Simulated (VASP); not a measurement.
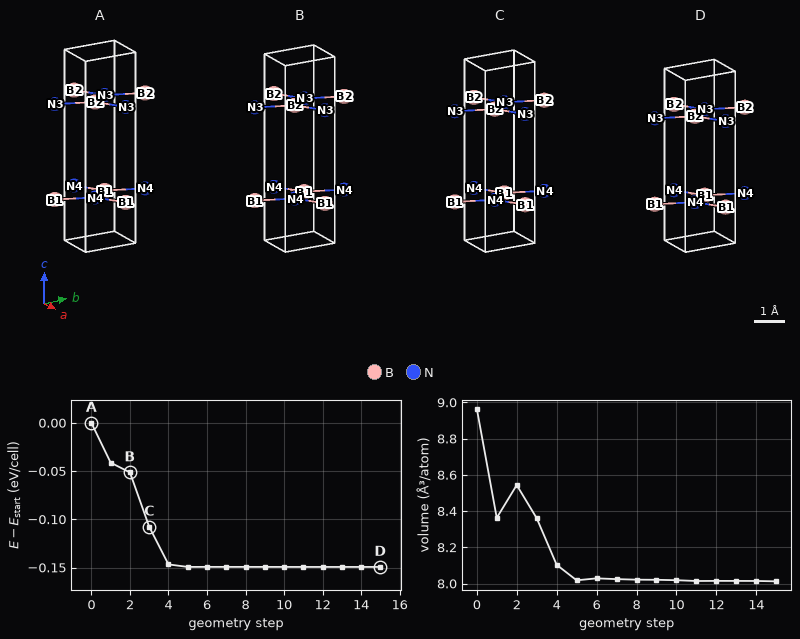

Frames of a relaxation of crystalline BN (set up in P6_3/mmc), marked on the history of the run. Style: ball-and-stick. Shown: the cell of the calculation, slightly off an axis.

The run lets cell and atoms move.

All numbers below come from Kohn-Sham DFT of a periodic cell, PBE with D3(BJ), VASP PAW PBE potentials, recommended in VASP.

Input file:
```
ALGO = Normal
EDIFF = 1E-7
EDIFFG = -0.002
ENCUT = 350
GGA = PE
IBRION = 2
ISIF = 3
ISMEAR = 0
IVDW = 12
LASPH = True
LCHARG = False
LREAL = False
LWAVE = False
NELM = 80
NSW = 80
PREC = Accurate
SIGMA = 0.02
```

Run as
```bash
cat potpaw_PBE.64/B/POTCAR potpaw_PBE.64/N/POTCAR > POTCAR
mpirun -np 1 vasp_std > vasp.out
```

> What happens along the run?

After 15 geometry steps the energy has fallen by 0.149 eV per cell of the calculation. All forces vanish by symmetry, so only the cell relaxes. The pressure goes from −8.49 to −0.02 GPa. The atoms keep their places relative to the cell (all moves are under 0.005 Å). Cell: a = b 2.498 → 2.489 Å (−0.4 %), c 6.636 → 5.974 Å (−10.0 %). Volume −10.6 %. Some distances before and after: B1–N4 1.442 → 1.437 Å. The space group stays P6_3/mmc (No. 194). The volume changes by over a tenth within one run on a fixed set of plane waves, so the end point should be relaxed again from the new cell. From step 0 to 2: volume −4.7 %, energy −51.3 meV per cell of the calculation. From step 2 to 3: volume −2.1 %, energy −56.3 meV per cell of the calculation. From step 3 to 15: volume −4.2 %, energy −41.7 meV per cell of the calculation.

Timing: the PBE+D3(BJ) cell relaxation behind this (4 atoms in its input) took 66 s (wall time) on one MPI rank of Intel Xeon Platinum 8559C (Emerald Rapids). The host was shared with other jobs, which can slow a run.

Checking the settings:

There is a fault in the input of the VASP run above. ENCUT = 350 eV lies below the default cutoff (ENMAX) of the N potential. An incomplete basis shows most in the stress, where it acts as a false pressure (Pulay stress), and so also in a relaxed cell. The usual choice for stresses is about 1.3 times the largest ENMAX.

So the calculation was run again with this line in the INCAR, and nothing else changed:

```
ENCUT = 520
```

|  | first run | second run |
| --- | --- | --- |
| relaxed volume per atom (Å³) | 8.01 | 8.96 |
| relaxed length of the first cell vector (Å) | 2.489 | 2.507 |
| relaxed length of the third cell vector (Å) | 5.974 | 6.585 |
| gap on the k mesh (eV) | 4.20 | 4.27 |

With the change the relaxed volume per atom grows by 0.95 Å³ (12 %) and the gap rises by 0.07 eV. As far as this setting goes, the second run's values are the better ones. The other settings and the input cell are as before, and weren't tested.

Both runs used VASP 6.6.1, the later one in a build with local bug fixes that don't change this comparison. The second took 88 s on one core of an Intel Xeon 6975P-C, on a shared host.
